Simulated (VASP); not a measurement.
AlN: geometry relaxation (part 3 of 3)

The same run, continued: AlN (P6₃mc, 4 atoms in the cell); Kohn-Sham DFT of a periodic cell, PBE, VASP PAW PBE potentials, recommended, no spin polarisation (VASP 6.6.1); cutoff 350 eV, 12×12×6 k-mesh, Gaussian smearing of 0.02 eV. The structure derives from an entry of the Crystallography Open Database.

Geometry of the input (Å; fractional positions):
```
3.0884  0.0000  0.0000
-1.5442  2.6747  -0.0000
-0.0000  0.0000  4.9385
Al 0.3333  0.6667  0.9988
Al 0.6667  0.3333  0.4988
N  0.3333  0.6667  0.3812
N  0.6667  0.3333  0.8812
```

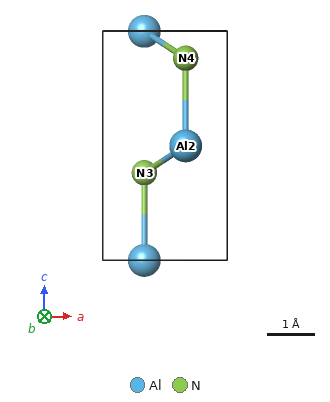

Fig. 1: The geometry at step 6, counting from 0 (ball-and-stick view of the cell of the calculation, along the b axis; atoms are numbered from 1 in the order of the input).

**Trajectory as extended XYZ, continued**
```
4
Lattice="3.0851 0.0000 -0.0000 -1.5425 2.6718 0.0000 -0.0000 0.0000 4.9316" Properties=species:S:1:pos:R:3:forces:R:3 step=5 energy=-29.69826
Al    0.0000    1.7812    4.9257    0.0000   0.0000  -0.0022
Al    1.5425    0.8906    2.4599    0.0000   0.0000  -0.0022
N     0.0000    1.7812    1.8799    0.0000   0.0000   0.0022
N     1.5425    0.8906    4.3457    0.0000   0.0000   0.0022
4
Lattice="3.0850 0.0000 0.0000 -1.5425 2.6717 0.0000 -0.0000 0.0000 4.9314" Properties=species:S:1:pos:R:3:forces:R:3 step=6 energy=-29.69826
Al    0.0000    1.7811    4.9254    0.0000   0.0000   0.0015
Al    1.5425    0.8906    2.4597    0.0000   0.0000   0.0015
N     0.0000    1.7811    1.8800    0.0000   0.0000  -0.0015
N     1.5425    0.8906    4.3456    0.0000   0.0000  -0.0015
```

**Results in brief**

```csv
quantity,value
outcome,converged
space group (tolerance 0.01 Å),P6₃mc (186)
electrons treated,16
free energy,−29.6983 eV
gap on the k-point mesh,4.41 eV
pressure,0.02 GPa
final volume,40.64 Å³
largest force (length of the vector) at the end,0.001 eV/Å
final cell,"a = 3.085 Å, b = 3.085 Å, c = 4.931 Å, α = 90.00°, β = 90.00°, γ = 120.00°"
wall time,53 s
peak memory,0.11 GiB
```

Hardware: one MPI rank of AMD EPYC 7R13 (Zen 3). The host was shared with other jobs.

A second look at the settings:

There is a fault in the input of the VASP run above. ENCUT = 350 eV lies below the default cutoff (ENMAX) of the N potential. An incomplete basis shows most in the stress, where it acts as a false pressure (Pulay stress), and so also in a relaxed cell. The usual choice for stresses is about 1.3 times the largest ENMAX.

The run was repeated with this line in the INCAR, all else as before:

```
ENCUT = 520
```

|  | first run | second run |
| --- | --- | --- |
| relaxed volume per atom (Å³) | 10.16 | 10.63 |
| relaxed length of the first cell vector (Å) | 3.085 | 3.129 |
| relaxed length of the third cell vector (Å) | 4.931 | 5.016 |
| gap on the k mesh (eV) | 4.41 | 4.05 |

With the change the relaxed volume per atom grows by 0.47 Å³ (4.6 %) and the gap falls by 0.36 eV. As far as this setting goes, the second run's values are the better ones. The other settings and the input cell are as before, and weren't tested.

Both runs used VASP 6.6.1, the later one in a build with local bug fixes that don't change this comparison. The second took 74 s on one core of an Intel Xeon 6975P-C, on a shared host.

Launch command:

```sh
cat potpaw_PBE.64/Al/POTCAR potpaw_PBE.64/N/POTCAR > POTCAR
mpirun -np 1 vasp_std > vasp.out
```
